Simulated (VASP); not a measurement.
**Geometry relaxation, with input and output: CaO (part 1 of 4)**

System: CaO (slab, 10 atoms in the cell).
Method: Kohn-Sham DFT of a periodic cell, PBE, VASP PAW PBE potentials, recommended, no spin polarisation (VASP 6.6.1).

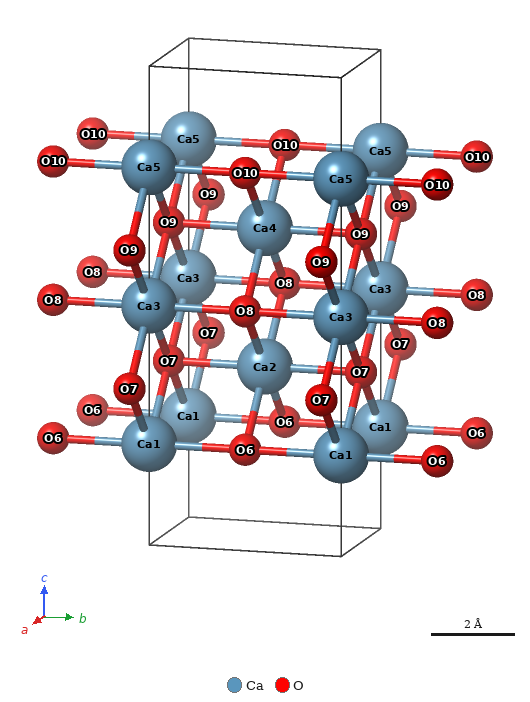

Fig. 1: The starting structure (ball-and-stick view of the cell of the calculation, seen slightly off an axis; bonded neighbours outside the cell are drawn too; atoms are numbered from 1 in the order of the input).

**INCAR**
```
SYSTEM = CaO
PREC = Accurate ; ENCUT = 520
EDIFF = 1E-6 ; ISMEAR = 0
SIGMA = 0.03 ; LREAL = .False.
LASPH = .True. ; NELM = 120
ALGO = Normal ; ISIF = 2
LWAVE = .False. ; LCHARG = .False.
LDIPOL = .True. ; IDIPOL = 3
DIPOL = 0.5 0.5 0.500 ; GGA = PE
IBRION = 2 ; NSW = 90
EDIFFG = -0.01 ; KPAR = 4
```

**KPOINTS**
```
Automatic mesh
0
Gamma
  8 5 1
  0 0 0
```

**POSCAR**
```
CaO
1.0
    3.4209260200      0.0000000000      0.0000000000
    0.0000000000      4.8379200000      0.0000000000
    0.0000000000      0.0000000000     11.8418107500
Ca O
5 5
Direct
    0.0000000000      0.0000000000      0.2111163600
    0.5000000000      0.5000000000      0.3555603200
    0.0000000000      0.0000000000      0.5000042700
    0.5000000000      0.5000000000      0.6444482300
    0.0000000000      0.0000000000      0.7888836400
    0.0000000000      0.5000000000      0.2111163600
    0.5000000000      0.0000000000      0.3555603200
    0.0000000000      0.5000000000      0.5000042700
    0.5000000000      0.0000000000      0.6444482300
    0.0000000000      0.5000000000      0.7888836400
```

Run on 4 threads of Intel Xeon (Sapphire Rapids), 64 GiB of memory available, shared host.

Launch command:
```bash
cat potpaw_PBE.64/Ca_sv/POTCAR potpaw_PBE.64/O/POTCAR > POTCAR
mpirun -np 4 vasp_std > vasp.out
```

**OSZICAR**
```
N       E                     dE             d eps       ncg     rms          rms(c)
DAV:   1     0.920700553045E+03    0.92070E+03   -0.41051E+04  1488   0.163E+03
DAV:   2     0.181475385034E+02   -0.90255E+03   -0.88072E+03  1720   0.482E+02
DAV:   3    -0.682972729677E+02   -0.86445E+02   -0.85799E+02  2024   0.136E+02
DAV:   4    -0.726638961544E+02   -0.43666E+01   -0.43544E+01  2232   0.301E+01
DAV:   5    -0.730859332742E+02   -0.42204E+00   -0.42187E+00  2320   0.630E+00    0.202E+01
DAV:   6    -0.618494397860E+02    0.11236E+02   -0.69173E+01  2056   0.368E+01    0.918E+00
DAV:   7    -0.612935582196E+02    0.55588E+00   -0.85508E+00  1800   0.138E+01    0.460E+00
DAV:   8    -0.607089631985E+02    0.58460E+00   -0.19615E+00  1792   0.699E+00    0.174E+00
DAV:   9    -0.605619321529E+02    0.14703E+00   -0.37377E-01  1848   0.296E+00    0.721E-01
DAV:  10    -0.605465225416E+02    0.15410E-01   -0.21221E-01  2176   0.183E+00    0.690E-01
DAV:  11    -0.605514719463E+02   -0.49494E-02   -0.10224E-01  1760   0.130E+00    0.268E-01
DAV:  12    -0.605516038079E+02   -0.13186E-03   -0.11420E-02  1800   0.433E-01    0.110E-01
DAV:  13    -0.605534830972E+02   -0.18793E-02   -0.78292E-03  1632   0.380E-01    0.827E-02
DAV:  14    -0.605536871161E+02   -0.20402E-03   -0.12496E-03  1968   0.154E-01    0.430E-02
DAV:  15    -0.605537357715E+02   -0.48655E-04   -0.41735E-04  1800   0.802E-02    0.189E-02
DAV:  16    -0.605537810781E+02   -0.45307E-04   -0.12189E-04  1624   0.402E-02    0.839E-03
DAV:  17    -0.605537825213E+02   -0.14431E-05   -0.72415E-06  1712   0.115E-02    0.518E-03
DAV:  18    -0.605537838891E+02   -0.13678E-05   -0.16797E-06  1176   0.755E-03    0.327E-03
DAV:  19    -0.605537844089E+02   -0.51975E-06   -0.20627E-06  1280   0.617E-03
   1 F= -.60553784E+02 E0= -.60553784E+02  d E =-.605538E+02
       N       E                     dE             d eps       ncg     rms          rms(c)
DAV:   1    -0.606388158067E+02   -0.85032E-01   -0.48596E+01  1440   0.398E+01    0.151E+00
DAV:   2    -0.607525977973E+02   -0.11378E+00   -0.14343E+00  1632   0.697E+00    0.730E-01
DAV:   3    -0.607461714673E+02    0.64263E-02   -0.53970E-02  2232   0.116E+00    0.353E-01
DAV:   4    -0.607435885924E+02    0.25829E-02   -0.11495E-02  1712   0.575E-01    0.135E-01
DAV:   5    -0.607435309234E+02    0.57669E-04   -0.23589E-03  1880   0.222E-01    0.503E-02
DAV:   6    -0.607435431812E+02   -0.12258E-04   -0.22526E-04  2120   0.683E-02    0.301E-02
DAV:   7    -0.607435431240E+02    0.57219E-07   -0.61148E-05  2128   0.426E-02    0.111E-02
DAV:   8    -0.607435480227E+02   -0.48987E-05   -0.21763E-05  1792   0.224E-02    0.571E-03
DAV:   9    -0.607435493805E+02   -0.13578E-05   -0.32532E-06  1352   0.987E-03    0.308E-03
DAV:  10    -0.607435504419E+02   -0.10614E-05   -0.15959E-06  1120   0.569E-03    0.110E-03
DAV:  11    -0.607435507387E+02   -0.29675E-06   -0.64522E-07  1104   0.363E-03
   2 F= -.60743551E+02 E0= -.60743551E+02  d E =-.189766E+00
       N       E                     dE             d eps       ncg     rms          rms(c)
DAV:   1    -0.606293428045E+02    0.11421E+00   -0.97486E+01  1440   0.561E+01    0.213E+00
DAV:   2    -0.608692761374E+02   -0.23993E+00   -0.29894E+00  1672   0.996E+00    0.109E+00
DAV:   3    -0.608542975476E+02    0.14979E-01   -0.11522E-01  2216   0.170E+00    0.526E-01
DAV:   4    -0.608484817788E+02    0.58158E-02   -0.22898E-02  1776   0.825E-01    0.214E-01
DAV:   5    -0.608481380467E+02    0.34373E-03   -0.54264E-03  1888   0.340E-01    0.724E-02
DAV:   6    -0.608481568028E+02   -0.18756E-04   -0.55412E-04  1936   0.112E-01    0.435E-02
DAV:   7    -0.608481565296E+02    0.27316E-06   -0.12327E-04  2376   0.553E-02    0.187E-02
DAV:   8    -0.608481640182E+02   -0.74886E-05   -0.47665E-05  1832   0.362E-02    0.753E-03
DAV:   9    -0.608481659939E+02   -0.19757E-05   -0.80459E-06  1608   0.153E-02    0.453E-03
DAV:  10    -0.608481672885E+02   -0.12946E-05   -0.32407E-06  1144   0.771E-03    0.175E-03
DAV:  11    -0.608481675525E+02   -0.26401E-06   -0.11894E-06  1184   0.538E-03
   3 F= -.60848168E+02 E0= -.60848168E+02  d E =-.294383E+00
       N       E                     dE             d eps       ncg     rms          rms(c)
DAV:   1    -0.608502868136E+02   -0.21195E-02   -0.39066E+00  1440   0.109E+01    0.398E-01
DAV:   2    -0.608575026280E+02   -0.72158E-02   -0.99783E-02  1680   0.182E+00    0.190E-01
DAV:   3    -0.608571622514E+02    0.34038E-03   -0.34243E-03  2208   0.284E-01    0.945E-02
DAV:   4    -0.608569954540E+02    0.16680E-03   -0.74940E-04  1816   0.157E-01    0.265E-02
DAV:   5    -0.608570090851E+02   -0.13631E-04   -0.19706E-04  1856   0.656E-02    0.154E-02
DAV:   6    -0.608570107667E+02   -0.16815E-05   -0.19842E-05  2136   0.176E-02    0.950E-03
DAV:   7    -0.608570120302E+02   -0.12635E-05   -0.65392E-06  1424   0.156E-02    0.246E-03
DAV:   8    -0.608570126579E+02   -0.62773E-06   -0.17397E-06  1232   0.630E-03
   4 F= -.60857013E+02 E0= -.60857013E+02  d E =-.884511E-02
       N       E                     dE             d eps       ncg     rms          rms(c)
DAV:   1    -0.608567732747E+02    0.23876E-03   -0.59407E-01  1440   0.426E+00    0.154E-01
DAV:   2    -0.608578647390E+02   -0.10915E-02   -0.15117E-02  1680   0.710E-01    0.737E-02
DAV:   3    -0.608578148019E+02    0.49937E-04   -0.51419E-04  2216   0.110E-01    0.366E-02
DAV:   4    -0.608577911062E+02    0.23696E-04   -0.11140E-04  1808   0.612E-02    0.992E-03
DAV:   5    -0.608577934694E+02   -0.23632E-05   -0.28511E-05  1832   0.251E-02    0.578E-03
DAV:   6    -0.608577937999E+02   -0.33047E-06   -0.26183E-06  1496   0.671E-03
   5 F= -.60857794E+02 E0= -.60857794E+02  d E =-.962625E-02
       N       E                     dE             d eps       ncg     rms          rms(c)
DAV:   1    -0.608580722869E+02   -0.27882E-03   -0.34684E+00  1440   0.815E+00    0.270E-01
DAV:   2    -0.608637755335E+02   -0.57032E-02   -0.66822E-02  1648   0.120E+00    0.133E-01
DAV:   3    -0.608634215522E+02    0.35398E-03   -0.17032E-03  2152   0.188E-01    0.808E-02
DAV:   4    -0.608630749303E+02    0.34662E-03   -0.12307E-03  1848   0.187E-01    0.347E-02
DAV:   5    -0.608630659488E+02    0.89816E-05   -0.31035E-04  1680   0.708E-02    0.200E-02
DAV:   6    -0.608630572443E+02    0.87045E-05   -0.63544E-05  1816   0.332E-02    0.104E-02
DAV:   7    -0.608630539205E+02    0.33238E-05   -0.14451E-05  1784   0.168E-02    0.466E-03
DAV:   8    -0.608630538460E+02    0.74459E-07   -0.59550E-06  1424   0.123E-02
   6 F= -.60863054E+02 E0= -.60863054E+02  d E =-.526005E-02
       N       E                     dE             d eps       ncg     rms          rms(c)
DAV:   1    -0.608580121096E+02    0.50418E-02   -0.46342E+00  1440   0.943E+00    0.311E-01
DAV:   2    -0.608656319592E+02   -0.76198E-02   -0.89367E-02  1648   0.139E+00    0.154E-01
DAV:   3    -0.608651485404E+02    0.48342E-03   -0.22966E-03  2152   0.216E-01    0.940E-02
DAV:   4    -0.608646834738E+02    0.46507E-03   -0.15588E-03  1864   0.208E-01    0.414E-02
DAV:   5    -0.608646615874E+02    0.21886E-04   -0.42080E-04  1688   0.827E-02    0.225E-02
DAV:   6    -0.608646506832E+02    0.10904E-04   -0.83481E-05  1856   0.396E-02    0.115E-02
DAV:   7    -0.608646466920E+02    0.39912E-05   -0.20255E-05  1832   0.201E-02    0.524E-03
DAV:   8    -0.608646471975E+02   -0.50558E-06   -0.74618E-06  1464   0.135E-02
   7 F= -.60864647E+02 E0= -.60864647E+02  d E =-.685340E-02
       N       E                     dE             d eps       ncg     rms          rms(c)
DAV:   1    -0.608645675522E+02    0.79140E-04   -0.10248E-01  1440   0.140E+00    0.480E-02
DAV:   2    -0.608647389822E+02   -0.17143E-03   -0.20096E-03  1640   0.207E-01    0.238E-02
DAV:   3    -0.608647280465E+02    0.10936E-04   -0.53466E-05  2168   0.346E-02    0.142E-02
DAV:   4    -0.608647177725E+02    0.10274E-04   -0.35282E-05  1672   0.336E-02    0.410E-03
DAV:   5    -0.608647180968E+02   -0.32426E-06   -0.86331E-06  1520   0.121E-02
   8 F= -.60864718E+02 E0= -.60864718E+02  d E =-.692430E-02
       N       E                     dE             d eps       ncg     rms          rms(c)
DAV:   1    -0.608642852888E+02    0.43248E-03   -0.10269E+00  1440   0.571E+00    0.209E-01
DAV:   2    -0.608666401784E+02   -0.23549E-02   -0.28739E-02  1608   0.979E-01    0.957E-02
DAV:   3    -0.608665866805E+02    0.53498E-04   -0.77157E-04  2280   0.136E-01    0.505E-02
DAV:   4    -0.608665490606E+02    0.37620E-04   -0.22721E-04  1728   0.960E-02    0.120E-02
DAV:   5    -0.608665542089E+02   -0.51482E-05   -0.47206E-05  1672   0.332E-02    0.769E-03
DAV:   6    -0.608665543412E+02   -0.13230E-06   -0.66826E-06  1672   0.121E-02
   9 F= -.60866554E+02 E0= -.60866554E+02  d E =-.183624E-02
       N       E                     dE             d eps       ncg     rms          rms(c)
DAV:   1    -0.608533891200E+02    0.13165E-01   -0.67062E+00  1440   0.146E+01    0.535E-01
DAV:   2    -0.608688337870E+02   -0.15445E-01   -0.18819E-01  1608   0.251E+00    0.244E-01
DAV:   3    -0.608684890208E+02    0.34477E-03   -0.50485E-03  2264   0.351E-01    0.128E-01
DAV:   4    -0.608682501341E+02    0.23889E-03   -0.14658E-03  1736   0.243E-01    0.303E-02
DAV:   5    -0.608682838301E+02   -0.33696E-04   -0.29575E-04  1672   0.838E-02    0.187E-02
DAV:   6    -0.608682858329E+02   -0.20028E-05   -0.39919E-05  2384   0.272E-02    0.819E-03
DAV:   7    -0.608682870954E+02   -0.12625E-05   -0.66559E-06  1536   0.125E-02    0.435E-03
DAV:   8    -0.608682891436E+02   -0.20482E-05   -0.22814E-06  1128   0.779E-03    0.151E-03
DAV:   9    -0.608682900107E+02   -0.86711E-06   -0.90445E-07  1016   0.452E-03
  10 F= -.60868290E+02 E0= -.60868290E+02  d E =-.357191E-02
       N       E                     dE             d eps       ncg     rms          rms(c)
DAV:   1    -0.608681591991E+02    0.12994E-03   -0.69729E-02  1440   0.149E+00    0.548E-02
DAV:   2    -0.608683193507E+02   -0.16015E-03   -0.19624E-03  1616   0.256E-01    0.251E-02
DAV:   3    -0.608683147665E+02    0.45842E-05   -0.53101E-05  2280   0.359E-02    0.133E-02
DAV:   4    -0.608683115889E+02    0.31777E-05   -0.15512E-05  1712   0.251E-02    0.331E-03
DAV:   5    -0.608683118676E+02   -0.27877E-06   -0.32881E-06  1416   0.871E-03
  11 F= -.60868312E+02 E0= -.60868312E+02  d E =-.359377E-02
       N       E                     dE             d eps       ncg     rms          rms(c)
DAV:   1    -0.608680614948E+02    0.25009E-03   -0.14662E-01  1440   0.210E+00    0.906E-02
DAV:   2    -0.608683690347E+02   -0.30754E-03   -0.43916E-03  1712   0.372E-01    0.420E-02
DAV:   3    -0.608683542076E+02    0.14827E-04   -0.14567E-04  2176   0.551E-02    0.190E-02
DAV:   4    -0.608683460245E+02    0.81831E-05   -0.28923E-05  1768   0.322E-02    0.596E-03
DAV:   5    -0.608683458601E+02    0.16438E-06   -0.72054E-06  1664   0.121E-02
  12 F= -.60868346E+02 E0= -.60868346E+02  d E =-.339925E-04
       N       E                     dE             d eps       ncg     rms          rms(c)
DAV:   1    -0.608683443165E+02    0.17080E-05   -0.27267E-02  1440   0.904E-01    0.393E-02
DAV:   2    -0.608684014893E+02   -0.57173E-04   -0.81457E-04  1712   0.160E-01    0.182E-02
DAV:   3    -0.608683985256E+02    0.29637E-05   -0.26901E-05  2152   0.238E-02    0.823E-03
DAV:   4    -0.608683970630E+02    0.14627E-05   -0.50798E-06  1536   0.135E-02    0.265E-03
DAV:   5    -0.608683970097E+02    0.53286E-07   -0.10165E-06  1080   0.519E-03
  13 F= -.60868397E+02 E0= -.60868397E+02  d E =-.851421E-04
```

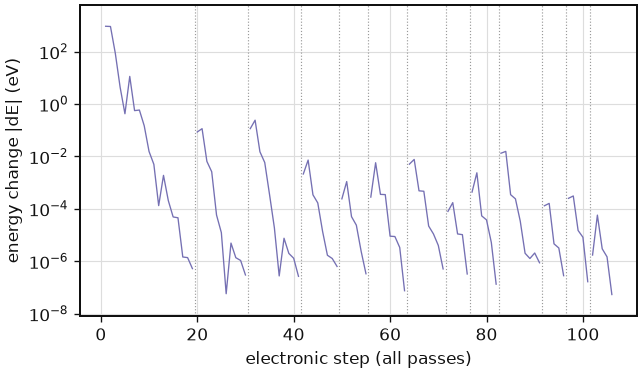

Fig. 2: Convergence of the self-consistent field: energy change |dE| against the electronic step. Each stretch between dotted lines is the SCF of one geometry step of a relaxation. The 13 ionic steps take 5 to 19 electronic steps each. The density is held fixed in the first few steps, and dE rises again when its update begins.

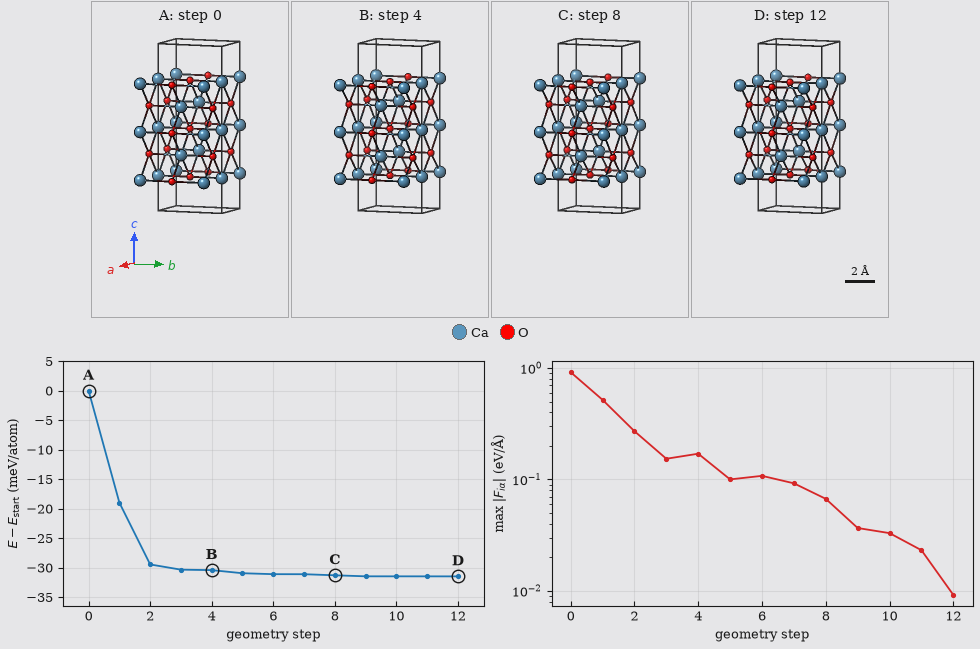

Fig. 3: Frames of the relaxation (ball-and-stick view of the cell of the calculation, repeated 2 × 1 × 1, seen slightly off an axis) above the curves, on which the letters mark them (steps are counted from 0).

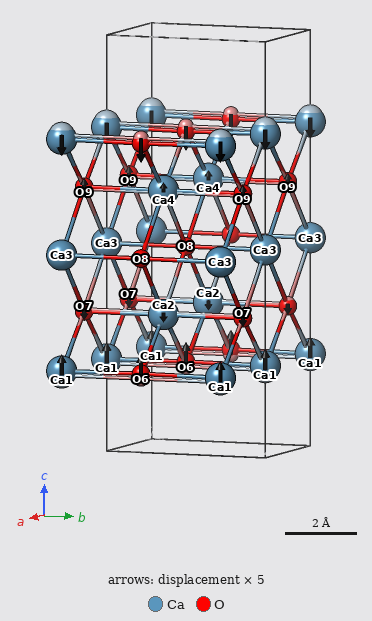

Fig. 4: Start (faint) and end (solid) with the displacements as black arrows, magnified 5 times (ball-and-stick view of the cell of the calculation, repeated 2 × 1 × 1, seen slightly off an axis). The largest moves, 0.14 Å, are those of O6 and O10. By element the largest moves are O 0.14 Å, Ca 0.12 Å. The cell doesn't change. Among the contacts that change: Ca2–O6 2.419 → 2.283 Å, Ca1–O7 2.419 → 2.292 Å, Ca2–O8 2.419 → 2.460 Å. Among the angles that change: O10–Ca4–O10 90.0° → 97.1°, Ca4–O10–Ca4 90.0° → 97.1°, O8–Ca4–O10 180.0° → 175.5°. The energy falls by 31.5 meV per atom in 12 geometry steps. The largest force component goes from 0.92 to 0.0092 eV/Å. (Atoms are counted from 1 in the order of the input.)

**Parts of OUTCAR**
```
SYSTEM = CaO
   PREC = Accurate
   ENCUT = 520
   EDIFF = 1E-6
   ISMEAR = 0
   LREAL = .False.
   LASPH = .True.
   NELM = 120
   ISIF = 2
   GGA = PE
   IBRION = 2
   NSW = 90
   EDIFFG = -0.01
```

(Continued in part 2 of 4.)

Time and hardware: the PBE relaxation behind this (10 atoms in its input) needed 4 min of wall time on 4 MPI ranks of Intel Xeon Platinum 8488C (Sapphire Rapids). The machine was shared with other jobs.

Refining the calculation:

There is a warning in the output of the VASP run above:

```
The minimum charge density times volume of the cell along the axis
of the dipole correction is larger 1E-1, which could mean that your
workfunction is not accurate as there is no field free region in
your cell. Please consider either increasing the size of your cell
along the dipole correction (vacuum dimension) or perhaps
increasing the precision of your calculation.
```

The vacuum is too thin. The density hasn't died away where the dipole correction puts its step in the potential, so the correction isn't reliable.

The run was repeated with 8 Å more vacuum around the slab, and nothing else changed.

The warning no longer appears.

|  | first run | second run |
| --- | --- | --- |
| gap on the k mesh (eV) | 1.46 | 1.97 |
| energy per atom, σ → 0 (eV) | -6.0868 | -6.0931 |

With the change the gap rises by 0.51 eV and the energy per atom falls by 0.0063 eV. As far as this setting goes, the second run's values are the better ones. The other settings are as before, and weren't tested.

Both runs used VASP 6.6.1, the later one in a build with local bug fixes that don't change this comparison. The second took 47 min on one core of an Intel Xeon Platinum 8375C, on a shared host.
